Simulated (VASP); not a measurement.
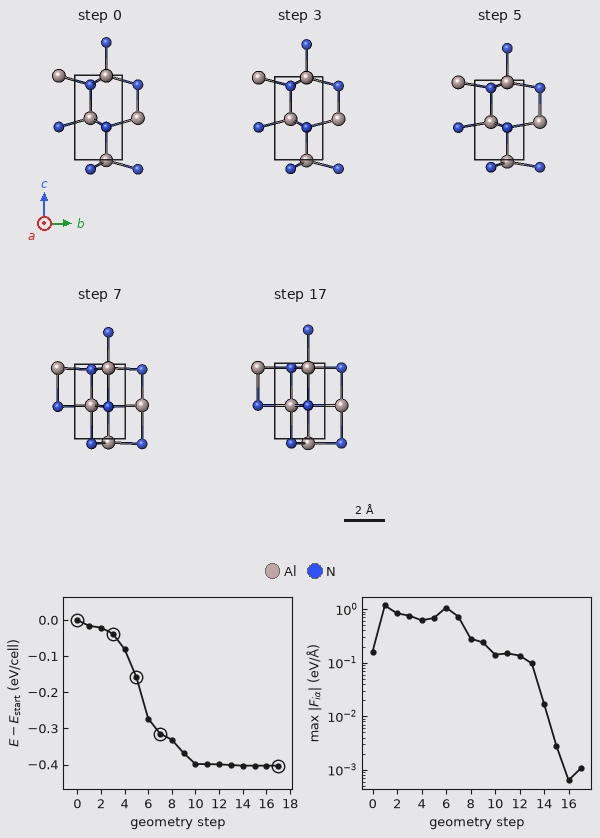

Frames of a relaxation of solid AlN (set up in P6_3mc), marked on the history of the run. The picture is a ball-and-stick view of the cell of the calculation, seen along the a axis.

The run lets cell and atoms move.

Method: VASP 6.6.1, Kohn-Sham DFT of a periodic cell, PBE, VASP PAW PBE potentials, recommended.

Input file:
```
ALGO = Normal
EDIFF = 1E-7
EDIFFG = -0.002
ENCUT = 200
GGA = PE
IBRION = 2
ISIF = 4
ISMEAR = 0
LASPH = True
LCHARG = False
LREAL = False
LWAVE = False
NELM = 60
NSW = 80
PREC = Accurate
SIGMA = 0.02
```

Launched with:
```bash
cat potpaw_PBE.64/Al/POTCAR potpaw_PBE.64/N/POTCAR > POTCAR
mpirun -np 1 vasp_std > vasp.out
```

What happens along the run?

The largest moves relative to the cell, 0.20 Å, are those of Al and N atoms. Largest moves by element: Al 0.20 Å, N 0.20 Å. The drawn cell changes at constant volume: a = b 2.804 → 2.966 Å (+5.8 %), c 4.329 → 3.870 Å (−10.6 %). Near-neighbour distances that change, for instance: Al–N 2.622 → 1.935 Å, Al–N 1.707 → 1.935 Å, Al–N 1.683 → 1.712 Å. New near contacts form: Al–N (2.62 → 1.94 Å). Bond angles that change, for instance: Al–N–Al 105.8° → 90.0°, N–Al–N 105.8° → 90.0°, N–Al–N 112.9° → 120.0°. The space group (tolerance 0.01 Å) goes from P6_3mc (No. 186) to P6_3/mmc (No. 194). After 17 geometry steps the energy has fallen by 0.403 eV per cell of the calculation. Largest force component: 0.16 eV/Å at the start, 0.0011 eV/Å at the end. The pressure goes from 33.86 to 4.20 GPa. It ran on 1 thread of Intel(R) Xeon(R) 6975P-C (Granite Rapids) (shared host). From step 0 to 3: energy −37.4 meV per cell of the calculation. From step 3 to 5: Al and N atoms move most (0.06 Å), energy −0.120 eV per cell of the calculation. From step 5 to 7: Al and N atoms move most (0.10 Å), energy −0.157 eV per cell of the calculation. From step 7 to 17: Al and N atoms move most (0.04 Å), energy −88.9 meV per cell of the calculation.

```tsv
step	E − E(0), meV/atom	largest force component, eV/Å	pressure, GPa
0	0.00	0.1619	33.86
1	-3.99	1.1726	32.04
2	-5.21	0.8350	32.63
3	-9.36	0.7574	31.79
4	-20.05	0.6205	28.91
5	-39.41	0.6825	21.55
6	-68.17	1.0711	4.43
7	-78.58	0.7286	2.55
8	-82.79	0.2824	0.90
9	-92.04	0.2396	1.90
10	-99.65	0.1413	4.69
11	-99.71	0.1493	4.44
12	-99.90	0.1361	4.40
13	-100.35	0.0971	4.28
14	-100.77	0.0170	4.10
15	-100.78	0.0028	4.08
16	-100.80	0.0006	4.23
17	-100.80	0.0011	4.20
```

Timing: the PBE cell relaxation behind this (4 atoms in its input) took 48 s (wall time) on one MPI rank of Intel Xeon 6975P-C (Granite Rapids). The machine was shared with other jobs, which can slow a run.

A closer look at the VASP input:

There is a fault in the input of the VASP run above. ENCUT = 200 eV lies below the default cutoff (ENMAX) of the N potential. An incomplete basis shows most in the stress, where it acts as a false pressure (Pulay stress), and so also in a relaxed cell. The usual choice for stresses is about 1.3 times the largest ENMAX.

So the calculation was run again with this line in the INCAR, all else as before:

```
ENCUT = 520
```

|  | first run | second run |
| --- | --- | --- |
| volume per atom, which ISIF = 4 holds fixed (Å³) | 7.37 | 7.37 |
| relaxed length of the first cell vector (Å) | 2.966 | 3.023 |
| relaxed length of the third cell vector (Å) | 3.870 | 3.727 |
| gap on the k mesh (eV) | 4.18 | 4.69 |

With the change the gap rises by 0.51 eV and the third cell vector shrinks by 0.143 Å (3.7 %). As far as this setting goes, the second run's values are the better ones. But the second run ends far from its input cell, whose plane waves it kept, so it should be relaxed again from there. The other settings and the input cell are as before, and weren't tested. The table's cell vectors are those of the input file, which needn't be the axes named or drawn above.

Both runs used VASP 6.6.1, the later one in a build with local bug fixes that don't change this comparison. The second took 207 s on one core of an Intel Xeon Platinum 8259CL, on a shared host.
